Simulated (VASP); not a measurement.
**Geometry relaxation of BN (part 3 of 3)**

BN (P6₃/mmc, 4 atoms in the cell); Kohn-Sham DFT of a periodic cell, PBE with D3(BJ), VASP PAW PBE potentials, recommended, no spin polarisation (VASP 6.6.1); cutoff 350 eV, 15×15×6 k-mesh, Gaussian smearing of 0.02 eV. The structure derives from an entry of the Crystallography Open Database.

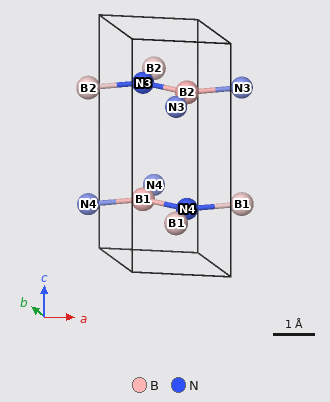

*The geometry at step 6, counting from 0 (ball-and-stick view of the cell of the calculation, seen slightly off an axis; neighbours outside the cell are drawn fainter; atoms are numbered from 1 in the order of the input).*

**Parts of OUTCAR, continued**
```
 -----------------------------------------------------------------------------
  energy-cutoff  :      350.00
  volume of cell :       32.01
      direct lattice vectors                 reciprocal lattice vectors
     2.488895450  0.000000000  0.000000000     0.401784655  0.231970479  0.000000000
    -1.244447725  2.155446682 -0.000000000    -0.000000000  0.463940959  0.000000000
    -0.000000000 -0.000000000  5.967157123    -0.000000000 -0.000000000  0.167583990

 POSITION                                       TOTAL-FORCE (eV/Angst)
 -----------------------------------------------------------------------------------
     -0.00000      1.43696      1.49179         0.000000     -0.000000      0.000000
      1.24445      0.71848      4.47537        -0.000000      0.000000      0.000000
     -0.00000      1.43696      4.47537         0.000000      0.000000     -0.000000
      1.24445      0.71848      1.49179        -0.000000     -0.000000      0.000000
 -----------------------------------------------------------------------------------
    total drift:                               -0.000002      0.000001      0.000000

  FREE ENERGIE OF THE ION-ELECTRON SYSTEM (eV)
  ---------------------------------------------------
  free  energy   TOTEN  =       -35.8160455113 eV

  energy  without entropy=      -35.8160455113  energy(sigma->0) =      -35.81604551

--------------------------------------- Ionic step       11  -------------------------------------------

 number of electron      15.9999999 magnetization

------------------------ aborting loop because EDIFF is reached ----------------------------------------

 Edisp (eV)   -0.64878

 E8    (eV) :    -0.1921

  FORCE on cell =-STRESS in cart. coord.  units (eV):
  Direction    XX          YY          ZZ          XY          YZ          ZX
  --------------------------------------------------------------------------------------
  -------------------------------------------------------------------------------------
  Total       0.00304     0.00304     0.02277     0.00000     0.00000     0.00000
  in kB       0.15205     0.15205     1.13919     0.00000     0.00000     0.00000
  external pressure =        0.48 kB  Pullay stress =        0.00 kB

 VOLUME and BASIS-vectors are now :
 -----------------------------------------------------------------------------
  energy-cutoff  :      350.00
  volume of cell :       32.02
      direct lattice vectors                 reciprocal lattice vectors
     2.488899645  0.000000000  0.000000000     0.401783978  0.231970088  0.000000000
    -1.244449823  2.155450316 -0.000000000    -0.000000000  0.463940177  0.000000000
    -0.000000000 -0.000000000  5.968355688    -0.000000000  0.000000000  0.167550336

 POSITION                                       TOTAL-FORCE (eV/Angst)
 -----------------------------------------------------------------------------------
     -0.00000      1.43697      1.49209         0.000000     -0.000000      0.000000
      1.24445      0.71848      4.47627        -0.000000      0.000000      0.000000
     -0.00000      1.43697      4.47627        -0.000000      0.000000     -0.000000
      1.24445      0.71848      1.49209         0.000000     -0.000000      0.000000
 -----------------------------------------------------------------------------------
    total drift:                               -0.000002      0.000001      0.000000

  FREE ENERGIE OF THE ION-ELECTRON SYSTEM (eV)
  ---------------------------------------------------
  free  energy   TOTEN  =       -35.8160506502 eV

  energy  without entropy=      -35.8160506502  energy(sigma->0) =      -35.81605065

--------------------------------------- Ionic step       12  -------------------------------------------

 number of electron      15.9999999 magnetization

 Free energy of the ion-electron system (eV)
  ---------------------------------------------------
  ext. energy  EPLUGINS =         0.00000000
  ---------------------------------------------------
  free energy    TOTEN  =       -35.16773207 eV

  energy without entropy =      -35.16773207  energy(sigma->0) =      -35.16773207

 E-fermi :   3.5036     XC(G=0): -10.8124

 val. band max:        3.3305132497   @ k =   0.3333   0.2667   0.0000
 cond. band min:       7.5276695982   @ k =   0.4667   0.0667   0.1667
 fundamental gap:      4.1971563486
 Fermi energy:         3.5036018377

 k-point     1 :       0.0000    0.0000    0.0000
  band No.  band energies     occupation
      1     -14.8215      2.00000
      2     -14.1950      2.00000
      3      -3.5911      2.00000
      4      -0.1671      2.00000
      5       1.9518      2.00000
      6       1.9518      2.00000
      7       2.0488      2.00000
      8       2.0488      2.00000
      9       9.3740      0.00000
     10      14.8994      0.00000
     11      14.8994      0.00000
     12      14.9070      0.00000

 k-point     2 :       0.0667    0.0000    0.0000
  band No.  band energies     occupation
      1     -14.7311      2.00000
      2     -14.1107      2.00000
      3      -3.4665      2.00000
      4      -0.0582      2.00000
      5       1.5886      2.00000
      6       1.6884      2.00000
      7       1.7823      2.00000
      8       1.8877      2.00000
      9       9.5392      0.00000
     10      14.7995      0.00000
     11      14.8161      0.00000
     12      15.1323      0.00000

 k-point     3 :       0.1333   -0.0000    0.0000
  band No.  band energies     occupation
      1     -14.4652      2.00000
      2     -13.8620      2.00000
      3      -3.1026      2.00000
      4       0.2511      2.00000
      5       0.5940      2.00000
      6       0.7115      2.00000
      7       1.3231      2.00000
      8       1.4440      2.00000
      9       9.9776      0.00000
     10      14.3777      0.00000
     11      14.5344      0.00000
     12      15.1046      0.00000

 k-point     4 :       0.2000   -0.0000    0.0000
  band No.  band energies     occupation
      1     -14.0323      2.00000
      2     -13.4585      2.00000
      3      -2.5044      2.00000
      4      -0.7671      2.00000
      5      -0.6215      2.00000
      6       0.7306      2.00000
      7       0.7495      2.00000
      8       0.8662      2.00000
      9      10.5964      0.00000
     10      13.4770      0.00000
     11      13.8506      0.00000
     12      14.1817      0.00000

 k-point     5 :       0.2667   -0.0000    0.0000
  band No.  band energies     occupation
      1     -13.4517      2.00000
      2     -12.9237      2.00000
      3      -2.2690      2.00000
      4      -2.0828      2.00000
      5      -1.6921      2.00000
      6       0.1366      2.00000
      7       0.2861      2.00000
      8       1.4036      2.00000
      9      11.3300      0.00000
     10      11.8053      0.00000
     11      12.7629      0.00000
     12      13.8490      0.00000

 [... the levels of 18 k-points are left out ...]

 k-point    24 :       0.4000    0.2000    0.0000
  band No.  band energies     occupation
      1     -11.0923      2.00000
      2     -10.9673      2.00000
      3      -5.3147      2.00000
      4      -5.1316      2.00000
      5      -2.7488      2.00000
      6      -2.5673      2.00000
      7       2.0598      2.00000
      8       3.2876      2.00000
      9       7.9281      0.00000
     10       9.1807      0.00000
     11      15.1417      0.00000
     12      15.4374      0.00000

 [... further k-points ...]

------------------------ aborting loop because EDIFF is reached ----------------------------------------

 Edisp (eV)   -0.64833

 E8    (eV) :    -0.1920

  FORCE on cell =-STRESS in cart. coord.  units (eV):
  Direction    XX          YY          ZZ          XY          YZ          ZX
  --------------------------------------------------------------------------------------
  -------------------------------------------------------------------------------------
  Total      -0.00186    -0.00186     0.00681     0.00000    -0.00000     0.00000
  in kB      -0.09297    -0.09297     0.34073     0.00000    -0.00000     0.00000
  external pressure =        0.05 kB  Pullay stress =        0.00 kB

 VOLUME and BASIS-vectors are now :
 -----------------------------------------------------------------------------
  energy-cutoff  :      350.00
  volume of cell :       32.04
      direct lattice vectors                 reciprocal lattice vectors
     2.488912232  0.000000000  0.000000000     0.401781946  0.231968915  0.000000000
    -1.244456116  2.155461216 -0.000000000    -0.000000000  0.463937830  0.000000000
    -0.000000000 -0.000000000  5.971951381    -0.000000000  0.000000000  0.167449454

 POSITION                                       TOTAL-FORCE (eV/Angst)
 -----------------------------------------------------------------------------------
     -0.00000      1.43697      1.49299         0.000000      0.000000      0.000000
      1.24446      0.71849      4.47896         0.000000      0.000000      0.000000
     -0.00000      1.43697      4.47896        -0.000000     -0.000000     -0.000000
      1.24446      0.71849      1.49299        -0.000000      0.000000      0.000000
 -----------------------------------------------------------------------------------
    total drift:                               -0.000002      0.000001      0.000000

  FREE ENERGIE OF THE ION-ELECTRON SYSTEM (eV)
  ---------------------------------------------------
  free  energy   TOTEN  =       -35.8160600019 eV

  energy  without entropy=      -35.8160600019  energy(sigma->0) =      -35.81606000

 reached required accuracy - stopping structural energy minimisation
```

**CONTCAR**
```
BN
   1.00000000000000
     2.4889122318392420    0.0000000000000000    0.0000000000000000
    -1.2444561159196210    2.1554612158738244   -0.0000000000000000
    -0.0000000000000000   -0.0000000000000000    5.9719513811708023
  B               N
     2     2
Direct
     0.3333333300000021    0.6666666699999979    0.2500000000000000
     0.6666666699999979    0.3333333300000021    0.7500000000000000
     0.3333333300000021    0.6666666699999979    0.7500000000000000
     0.6666666699999979    0.3333333300000021    0.2500000000000000

  0.00000000E+00  0.00000000E+00  0.00000000E+00
  0.00000000E+00  0.00000000E+00  0.00000000E+00
  0.00000000E+00  0.00000000E+00  0.00000000E+00
  0.00000000E+00  0.00000000E+00  0.00000000E+00
```

**Trajectory as extended XYZ (Å, eV, eV/Å), 12 frames, from step=0 to step=11**
```
4
Lattice="2.4982 0.0000 0.0000 -1.2491 2.1635 0.0000 0.0000 0.0000 6.6357" Properties=species:S:1:pos:R:3:forces:R:3 step=0 energy=-35.66675
B     0.0000    1.4424    1.6589    0.0000   0.0000   0.0000
B     1.2491    0.7212    4.9768    0.0000   0.0000   0.0000
N     0.0000    1.4424    4.9768    0.0000   0.0000   0.0000
N     1.2491    0.7212    1.6589    0.0000   0.0000   0.0000
4
Lattice="2.4548 0.0000 0.0000 -1.2274 2.1259 -0.0000 0.0000 -0.0000 6.4100" Properties=species:S:1:pos:R:3:forces:R:3 step=1 energy=-35.70790
B     0.0000    1.4173    1.6025    0.0000   0.0000   0.0000
B     1.2274    0.7086    4.8075    0.0000   0.0000   0.0000
N     0.0000    1.4173    4.8075    0.0000   0.0000   0.0000
N     1.2274    0.7086    1.6025    0.0000   0.0000   0.0000
4
Lattice="2.4680 0.0000 0.0000 -1.2340 2.1374 -0.0000 0.0000 -0.0000 6.4788" Properties=species:S:1:pos:R:3:forces:R:3 step=2 energy=-35.71808
B     0.0000    1.4249    1.6197    0.0000   0.0000   0.0000
B     1.2340    0.7125    4.8591    0.0000   0.0000   0.0000
N     0.0000    1.4249    4.8591    0.0000   0.0000   0.0000
N     1.2340    0.7125    1.6197    0.0000   0.0000   0.0000
4
Lattice="2.4756 0.0000 0.0000 -1.2378 2.1439 -0.0000 -0.0000 -0.0000 6.3015" Properties=species:S:1:pos:R:3:forces:R:3 step=3 energy=-35.77445
B     0.0000    1.4293    1.5754    0.0000   0.0000   0.0000
B     1.2378    0.7146    4.7261    0.0000   0.0000   0.0000
N     0.0000    1.4293    4.7261    0.0000   0.0000   0.0000
N     1.2378    0.7146    1.5754    0.0000   0.0000   0.0000
4
Lattice="2.4859 0.0000 0.0000 -1.2430 2.1529 -0.0000 -0.0000 -0.0000 6.0588" Properties=species:S:1:pos:R:3:forces:R:3 step=4 energy=-35.81331
B     0.0000    1.4352    1.5147    0.0000   0.0000   0.0000
B     1.2430    0.7176    4.5441    0.0000   0.0000   0.0000
N     0.0000    1.4352    4.5441    0.0000   0.0000   0.0000
N     1.2430    0.7176    1.5147    0.0000   0.0000   0.0000
4
Lattice="2.4894 0.0000 0.0000 -1.2447 2.1559 -0.0000 -0.0000 -0.0000 5.9765" Properties=species:S:1:pos:R:3:forces:R:3 step=5 energy=-35.81604
B     0.0000    1.4373    1.4941    0.0000   0.0000   0.0000
B     1.2447    0.7186    4.4824    0.0000   0.0000   0.0000
N     0.0000    1.4373    4.4824    0.0000   0.0000   0.0000
N     1.2447    0.7186    1.4941    0.0000   0.0000   0.0000
4
Lattice="2.4899 0.0000 0.0000 -1.2449 2.1563 -0.0000 -0.0000 -0.0000 5.9665" Properties=species:S:1:pos:R:3:forces:R:3 step=6 energy=-35.81600
B     0.0000    1.4375    1.4916    0.0000   0.0000   0.0000
B     1.2449    0.7188    4.4748    0.0000   0.0000   0.0000
N     0.0000    1.4375    4.4748    0.0000   0.0000   0.0000
N     1.2449    0.7188    1.4916    0.0000   0.0000   0.0000
4
Lattice="2.4880 0.0000 0.0000 -1.2440 2.1546 -0.0000 -0.0000 -0.0000 5.9678" Properties=species:S:1:pos:R:3:forces:R:3 step=7 energy=-35.81601
B     0.0000    1.4364    1.4920    0.0000   0.0000   0.0000
B     1.2440    0.7182    4.4759    0.0000   0.0000   0.0000
N     0.0000    1.4364    4.4759    0.0000   0.0000   0.0000
N     1.2440    0.7182    1.4920    0.0000   0.0000   0.0000
4
Lattice="2.4889 0.0000 0.0000 -1.2444 2.1554 -0.0000 -0.0000 -0.0000 5.9672" Properties=species:S:1:pos:R:3:forces:R:3 step=8 energy=-35.81605
B     0.0000    1.4369    1.4918    0.0000   0.0000   0.0000
B     1.2444    0.7185    4.4754    0.0000   0.0000   0.0000
N     0.0000    1.4369    4.4754    0.0000   0.0000   0.0000
N     1.2444    0.7185    1.4918    0.0000   0.0000   0.0000
4
Lattice="2.4889 0.0000 0.0000 -1.2444 2.1554 -0.0000 -0.0000 -0.0000 5.9672" Properties=species:S:1:pos:R:3:forces:R:3 step=9 energy=-35.81605
B     0.0000    1.4370    1.4918    0.0000   0.0000   0.0000
B     1.2444    0.7185    4.4754    0.0000   0.0000   0.0000
N     0.0000    1.4370    4.4754    0.0000   0.0000   0.0000
N     1.2444    0.7185    1.4918    0.0000   0.0000   0.0000
4
Lattice="2.4889 0.0000 0.0000 -1.2444 2.1555 -0.0000 -0.0000 -0.0000 5.9684" Properties=species:S:1:pos:R:3:forces:R:3 step=10 energy=-35.81605
B     0.0000    1.4370    1.4921    0.0000   0.0000   0.0000
B     1.2445    0.7185    4.4763    0.0000   0.0000   0.0000
N     0.0000    1.4370    4.4763    0.0000   0.0000   0.0000
N     1.2445    0.7185    1.4921    0.0000   0.0000   0.0000
4
Lattice="2.4889 0.0000 0.0000 -1.2445 2.1555 -0.0000 -0.0000 -0.0000 5.9720" Properties=species:S:1:pos:R:3:forces:R:3 step=11 energy=-35.81606
B     0.0000    1.4370    1.4930    0.0000   0.0000   0.0000
B     1.2445    0.7185    4.4790    0.0000   0.0000   0.0000
N     0.0000    1.4370    4.4790    0.0000   0.0000   0.0000
N     1.2445    0.7185    1.4930    0.0000   0.0000   0.0000
```

The run was set up as follows.

**INCAR**
```
  PREC = Accurate
  ENCUT = 350
  EDIFF = 1E-7
  ISMEAR = 0
  SIGMA = 0.02
  LREAL = F
  LASPH = T
  NELM = 100
  ALGO = Fast
  ISIF = 3
  LWAVE = F
  LCHARG = F
  GGA = PE
  IVDW = 12
  IBRION = 2
  NSW = 80
  EDIFFG = -0.002
```

**KPOINTS**
```
Automatic mesh
0
Gamma
  15 15 6
```

**POSCAR**
```
BN
1.0
    2.4982400000      0.0000000000      0.0000000000
   -1.2491200000      2.1635393000      0.0000000000
    0.0000000000      0.0000000000      6.6357000000
B N
2 2
Direct
    0.3333333300      0.6666666700      0.2500000000
    0.6666666700      0.3333333300      0.7500000000
    0.3333333300      0.6666666700      0.7500000000
    0.6666666700      0.3333333300      0.2500000000
```

Run as:
```bash
cat potpaw_PBE.64/B/POTCAR potpaw_PBE.64/N/POTCAR > POTCAR
mpirun -np 1 vasp_std > vasp.out
```

**Key numbers**

```tsv
quantity	value
outcome	converged
space group (tolerance 0.01 Å)	P6₃/mmc (194)
electrons treated	16
free energy	−35.8161 eV
dispersion energy	−0.6483 eV
Fermi energy	3.504 eV
gap on the k-point mesh	4.20 eV
pressure	0.01 GPa
final volume	32.04 Å³
largest force (length of the vector) at the end	under 0.001 eV/Å
final cell	a = 2.489 Å, b = 2.489 Å, c = 5.972 Å, α = 90.00°, β = 90.00°, γ = 120.00°
hardware	1 thread of Intel Xeon (Granite Rapids), 176 GiB of memory available, shared host
wall time	58 s
peak memory	0.16 GiB
```

The volume changed by more than 5 % on the plane waves of the start, so the result carries a basis error; a second relaxation from the end is advised.

In VASP's log, the TOTEN of an electronic step leaves out the dispersion correction, which the final TOTEN includes.

A second look at the settings:

There is a fault in the input of the VASP run above. ENCUT = 350 eV lies below the default cutoff (ENMAX) of the N potential. An incomplete basis shows most in the stress, where it acts as a false pressure (Pulay stress), and so also in a relaxed cell. The usual choice for stresses is about 1.3 times the largest ENMAX.

So the calculation was run again with this line in the INCAR, all else as before:

```
ENCUT = 520
```

|  | first run | second run |
| --- | --- | --- |
| relaxed volume per atom (Å³) | 8.01 | 8.96 |
| relaxed length of the first cell vector (Å) | 2.489 | 2.507 |
| relaxed length of the third cell vector (Å) | 5.972 | 6.586 |
| gap on the k mesh (eV) | 4.20 | 4.27 |

With the change the relaxed volume per atom grows by 0.95 Å³ (12 %) and the gap rises by 0.07 eV. As far as this setting goes, the second run's values are the better ones. The other settings and the input cell are as before, and weren't tested.

Both runs used VASP 6.6.1, the later one in a build with local bug fixes that don't change this comparison. The second took 138 s on one core of an Intel Xeon 6975P-C, on a shared host.
